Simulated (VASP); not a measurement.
# Workfunction calculation, with input and output: Ir (part 1 of 2)

System: Ir (slab, 6 atoms in the cell).
Method: Kohn-Sham DFT of a periodic cell, PBE, VASP PAW PBE potentials, recommended, no spin polarisation (VASP 6.6.1).

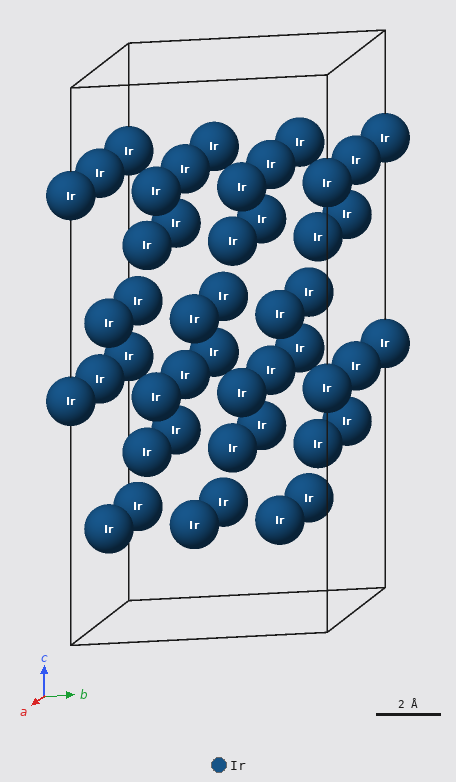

Fig. 1: The structure as given in the input (spheres-only view of the 2 × 3 repeat of the cell, with the vacuum cut short, seen slightly off an axis).

### INCAR
```
PREC = Accurate
ENCUT = 520
EDIFF = 1E-7
ISMEAR = 1
SIGMA = 0.1
LREAL = False
LASPH = True
NELM = 80
ALGO = Fast
ISIF = 2
LWAVE = False
LCHARG = True
LDIPOL = True
IDIPOL = 3
DIPOL = 0.5 0.5 0.500
GGA = PE
LVHAR = True
LVACPOTAV = True
KPAR = 2
```

### KPOINTS
```
regular mesh
0
Gamma
  14 14 1
```

### POSCAR
```
Ir                                      
1.0
    2.7193470000      0.0000000000      0.0000000000
   -1.3596735000      2.3550235400      0.0000000000
    0.0000000000      0.0000000000     32.5142012800
  Ir            
     6
Direct
     0.6666669999999968    0.3333330000000032    0.3288830841876630
     0.3333340000000007    0.6666659999999993    0.3965999231537896
     0.0000000000000000    0.0000000000000000    0.4653958692228510
     0.6666669999999968    0.3333330000000032    0.5346072407771432
     0.3333340000000007    0.6666659999999993    0.6034000768462104
     0.0000000000000000    0.0000000000000000    0.6711169158123370
```

Hardware: 2 threads of Intel Xeon (Sapphire Rapids), 64 GiB of memory available, shared host.

Run as:
```bash
cat potpaw_PBE.64/Ir/POTCAR > POTCAR
mpirun -np 2 vasp_std > vasp.out
```

### OSZICAR
```
N       E                     dE             d eps       ncg     rms          rms(c)
DAV:   1     0.557216508650E+03    0.55722E+03   -0.22503E+04  1536   0.148E+03
DAV:   2     0.544716002149E+01   -0.55177E+03   -0.52211E+03  1560   0.446E+02
DAV:   3    -0.503289036279E+02   -0.55776E+02   -0.52492E+02  2184   0.124E+02
DAV:   4    -0.541708695339E+02   -0.38420E+01   -0.36780E+01  1976   0.358E+01
DAV:   5    -0.546162574060E+02   -0.44539E+00   -0.39233E+00  2280   0.639E+00    0.337E+01
RMM:   6    -0.521419326765E+02    0.24743E+01   -0.64005E+00  1633   0.215E+01    0.160E+01
RMM:   7    -0.772029695120E+02   -0.25061E+02   -0.64446E+01  2740   0.387E+01    0.406E+01
RMM:   8    -0.575260508728E+02    0.19677E+02   -0.10740E+01  1872   0.159E+01    0.217E+01
RMM:   9    -0.516822293890E+02    0.58438E+01   -0.19791E+01  2300   0.169E+01    0.785E+00
RMM:  10    -0.518007786864E+02   -0.11855E+00   -0.66272E+00  2164   0.793E+00    0.709E+00
RMM:  11    -0.515143954952E+02    0.28638E+00   -0.76313E-01  2109   0.308E+00    0.463E+00
RMM:  12    -0.512566812577E+02    0.25771E+00   -0.66259E-01  2031   0.329E+00    0.167E+00
RMM:  13    -0.512638849275E+02   -0.72037E-02   -0.17248E-01  2204   0.122E+00    0.126E+00
RMM:  14    -0.512653723510E+02   -0.14874E-02   -0.15613E-02  2113   0.491E-01    0.133E+00
RMM:  15    -0.512627405434E+02    0.26318E-02   -0.33264E-02  2135   0.733E-01    0.104E+00
RMM:  16    -0.512631067105E+02   -0.36617E-03   -0.73006E-03  2009   0.376E-01    0.779E-01
RMM:  17    -0.512606576001E+02    0.24491E-02   -0.32628E-03  1881   0.254E-01    0.565E-01
RMM:  18    -0.512592866974E+02    0.13709E-02   -0.46048E-03  1992   0.210E-01    0.444E-01
RMM:  19    -0.512595280728E+02   -0.24138E-03   -0.27528E-03  2118   0.148E-01    0.413E-01
RMM:  20    -0.512594504471E+02    0.77626E-04   -0.43538E-04  2280   0.722E-02    0.379E-01
RMM:  21    -0.512589787042E+02    0.47174E-03   -0.10781E-03  2428   0.133E-01    0.219E-01
RMM:  22    -0.512585487664E+02    0.42994E-03   -0.48017E-04  2038   0.732E-02    0.122E-01
RMM:  23    -0.512584653250E+02    0.83441E-04   -0.21409E-04  2078   0.397E-02    0.924E-02
RMM:  24    -0.512584134779E+02    0.51847E-04   -0.15710E-04  2161   0.352E-02    0.629E-02
RMM:  25    -0.512583933153E+02    0.20163E-04   -0.18701E-04  2213   0.311E-02    0.193E-02
RMM:  26    -0.512584141612E+02   -0.20846E-04   -0.66576E-05  2295   0.231E-02    0.136E-02
RMM:  27    -0.512584324797E+02   -0.18319E-04   -0.27970E-05  2246   0.126E-02    0.162E-02
RMM:  28    -0.512584418683E+02   -0.93886E-05   -0.76402E-06  1782   0.845E-03    0.113E-02
RMM:  29    -0.512584508257E+02   -0.89574E-05   -0.37419E-06  1805   0.664E-03    0.784E-03
RMM:  30    -0.512584543737E+02   -0.35480E-05   -0.50328E-06  1791   0.468E-03    0.491E-03
RMM:  31    -0.512584594358E+02   -0.50621E-05   -0.16248E-06  1361   0.362E-03    0.392E-03
RMM:  32    -0.512584647881E+02   -0.53523E-05   -0.30826E-06  1676   0.378E-03    0.134E-03
RMM:  33    -0.512584667502E+02   -0.19621E-05   -0.17233E-06   999   0.222E-03    0.723E-04
RMM:  34    -0.512584683705E+02   -0.16203E-05   -0.10141E-06   919   0.140E-03    0.500E-04
RMM:  35    -0.512584690496E+02   -0.67911E-06   -0.15568E-06   847   0.115E-03    0.521E-04
RMM:  36    -0.512584694868E+02   -0.43717E-06   -0.62005E-07   671   0.860E-04    0.365E-04
RMM:  37    -0.512584700502E+02   -0.56341E-06   -0.12666E-06   569   0.688E-04    0.304E-04
RMM:  38    -0.512584703244E+02   -0.27422E-06   -0.68147E-07   491   0.613E-04    0.177E-04
RMM:  39    -0.512584705653E+02   -0.24097E-06   -0.11610E-06   442   0.561E-04    0.142E-04
RMM:  40    -0.512584708452E+02   -0.27984E-06   -0.69394E-07   476   0.564E-04    0.474E-05
RMM:  41    -0.512584711824E+02   -0.33722E-06   -0.10738E-06   398   0.533E-04    0.947E-05
RMM:  42    -0.512584714098E+02   -0.22738E-06   -0.69447E-07   342   0.503E-04    0.611E-05
RMM:  43    -0.512584715587E+02   -0.14897E-06   -0.10095E-06   279   0.475E-04    0.392E-05
RMM:  44    -0.512584716268E+02   -0.68043E-07   -0.65309E-07   251   0.459E-04
   1 F= -.51258472E+02 E0= -.51258880E+02  d E =0.122435E-02
```

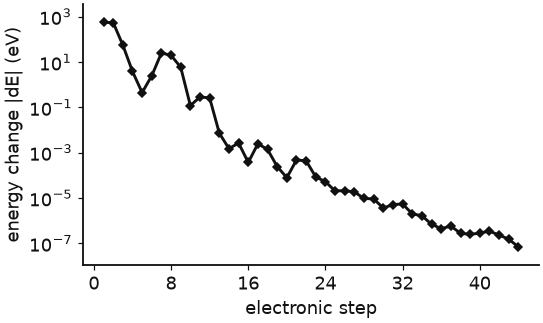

Fig. 2: Convergence of the self-consistent field: energy change |dE| against the electronic step. It takes 44 electronic steps. The density is held fixed in the first few steps, and dE rises again when its update begins.

### Parts of OUTCAR
```
PREC = Accurate
   ENCUT = 520
   EDIFF = 1E-7
   ISMEAR = 1
   LREAL = False
   LASPH = True
   NELM = 80
   ISIF = 2
   GGA = PE

 ion  position               nearest neighbor table
   1  0.667  0.333  0.329-   2 2.70   2 2.70   2 2.70
   2  0.333  0.667  0.397-   1 2.70   1 2.70   1 2.70   3 2.73   3 2.73   3 2.73
   3  0.000  0.000  0.465-   2 2.73   2 2.73   2 2.73   4 2.74   4 2.74   4 2.74
   4  0.667  0.333  0.535-   5 2.73   5 2.73   5 2.73   3 2.74   3 2.74   3 2.74
   5  0.333  0.667  0.603-   6 2.70   6 2.70   6 2.70   4 2.73   4 2.73   4 2.73
   6  0.000  0.000  0.671-   5 2.70   5 2.70   5 2.70

  LATTYP: Found a hexagonal cell.
 ALAT       =     2.7193470000
 C/A-ratio  =    11.9566209388

  Lattice vectors:

 A1 = (   2.7193470000,   0.0000000000,   0.0000000000)
 A2 = (  -1.3596735000,   2.3550235400,   0.0000000000)
 A3 = (   0.0000000000,   0.0000000000,  32.5142012800)

Analysis of symmetry for initial positions (statically):
=====================================================================
 Subroutine PRICEL returns:
 Original cell was already a primitive cell.

 Routine SETGRP: Setting up the symmetry group for a
 hexagonal supercell.

 Subroutine GETGRP returns: Found 12 space group operations
 (whereof  6 operations were pure point group operations)
 out of a pool of 24 trial point group operations.

The static configuration has the point symmetry C_3v.
 The point group associated with its full space group is D_3d.

Analysis of symmetry for dynamics (positions and initial velocities):
=====================================================================
 Subroutine PRICEL returns:
 Original cell was already a primitive cell.

 Routine SETGRP: Setting up the symmetry group for a
 hexagonal supercell.

 Subroutine GETGRP returns: Found 12 space group operations
 (whereof  6 operations were pure point group operations)
 out of a pool of 24 trial point group operations.

The dynamic configuration has the point symmetry C_3v.
 The point group associated with its full space group is D_3d.

 Subroutine INISYM returns: Found 12 space group operations
 (whereof  6 operations are pure point group operations),
 and found     1 'primitive' translations

----------------------------------------------------------------------------------------

                                     Primitive cell

  volume of cell :     208.2250

  direct lattice vectors                    reciprocal lattice vectors
     2.719347000  0.000000000  0.000000000     0.367735342  0.212312103  0.000000000
    -1.359673500  2.355023540  0.000000000     0.000000000  0.424624206  0.000000000
     0.000000000  0.000000000 32.514201280     0.000000000  0.000000000  0.030755792

  length of vectors
     2.719347000  2.719346962 32.514201280     0.424624200  0.424624206  0.030755792

  position of ions in fractional coordinates (direct lattice)
     0.666667000  0.333333000  0.328883084
     0.333334000  0.666666000  0.396599923
     0.000000000  0.000000000  0.465395869
     0.666667000  0.333333000  0.534607241
     0.333334000  0.666666000  0.603400077
     0.000000000  0.000000000  0.671116916

  ion indices of the primitive-cell ions
   primitive index   ion index
                 1           1
                 2           2
                 3           3
                 4           4
                 5           5
                 6           6

----------------------------------------------------------------------------------------

 KPOINTS: regular mesh

Automatic generation of k-mesh.
 Grid dimensions read from file:
 generate k-points for:   14   14    1

 Generating k-lattice:

  Cartesian coordinates                     Fractional coordinates (reciprocal lattice)
     0.026266810  0.015165150  0.000000000     0.071428571  0.000000000  0.000000000
     0.000000000  0.030330300  0.000000000     0.000000000  0.071428571  0.000000000
     0.000000000  0.000000000  0.030755792     0.000000000  0.000000000  1.000000000

  Length of vectors
     0.030330300  0.030330300  0.030755792

  Shift w.r.t. Gamma in fractional coordinates (k-lattice)
     0.000000000  0.000000000  0.000000000

 Subroutine IBZKPT returns following result:
 ===========================================

 Found     24 irreducible k-points:

 Following reciprocal coordinates:
            Coordinates               Weight
  0.000000  0.000000  0.000000      1.000000
  0.071429 -0.000000  0.000000      6.000000
  0.142857 -0.000000  0.000000      6.000000
  0.214286 -0.000000  0.000000      6.000000
  0.285714 -0.000000  0.000000      6.000000
  0.357143 -0.000000  0.000000      6.000000
  0.428571 -0.000000  0.000000      6.000000
  0.500000 -0.000000  0.000000      3.000000
  0.071429  0.071429  0.000000      6.000000
  0.142857  0.071429  0.000000     12.000000
  0.214286  0.071429  0.000000     12.000000
  0.285714  0.071429  0.000000     12.000000
  0.357143  0.071429  0.000000     12.000000
  0.428571  0.071429  0.000000     12.000000
  0.142857  0.142857  0.000000      6.000000
  0.214286  0.142857  0.000000     12.000000
  0.285714  0.142857  0.000000     12.000000
  0.357143  0.142857  0.000000     12.000000
  0.428571  0.142857  0.000000      6.000000
  0.214286  0.214286  0.000000      6.000000
  0.285714  0.214286  0.000000     12.000000
  0.357143  0.214286  0.000000     12.000000
  0.285714  0.285714  0.000000      6.000000
  0.357143  0.285714  0.000000      6.000000
```

(Continued in part 2 of 2.)

The VASP run behind this needed 3.9 min (wall time) on 2 MPI ranks of Intel Xeon Platinum 8488C (Sapphire Rapids). The machine was shared with other jobs.

Refining the calculation:

The output of the VASP run above holds a warning:

```
Your highest band is occupied at some k-points! Unless you are
performing a calculation for an insulator or semiconductor, without
unoccupied bands, you have included TOO FEW BANDS!! Please increase
the parameter NBANDS in file INCAR to ensure that the highest band
is unoccupied at all k-points. It is always recommended to include
a few unoccupied bands to accelerate the convergence of
molecular-dynamics runs (even for insulators or semiconductors),
since the presence of unoccupied bands improves wavefunction
prediction and helps to suppress 'band-crossings'.
```

With 32 bands the highest one wasn't always empty. A run without an empty band can't tell whether further states should be occupied, and if they should, its results are off.

So the calculation was run again with this line in the INCAR, and nothing else changed:

```
NBANDS = 45
```

The warning no longer appears.

|  | first run | second run |
| --- | --- | --- |
| energy per atom, σ → 0 (eV) | -8.5431 | -8.5435 |

Here the values hardly move, which could only be known by checking.

Both runs used VASP 6.6.1, the later one in a build with local bug fixes. The second took 8.1 min on one core of an Intel Xeon 6975P-C, on a shared host.
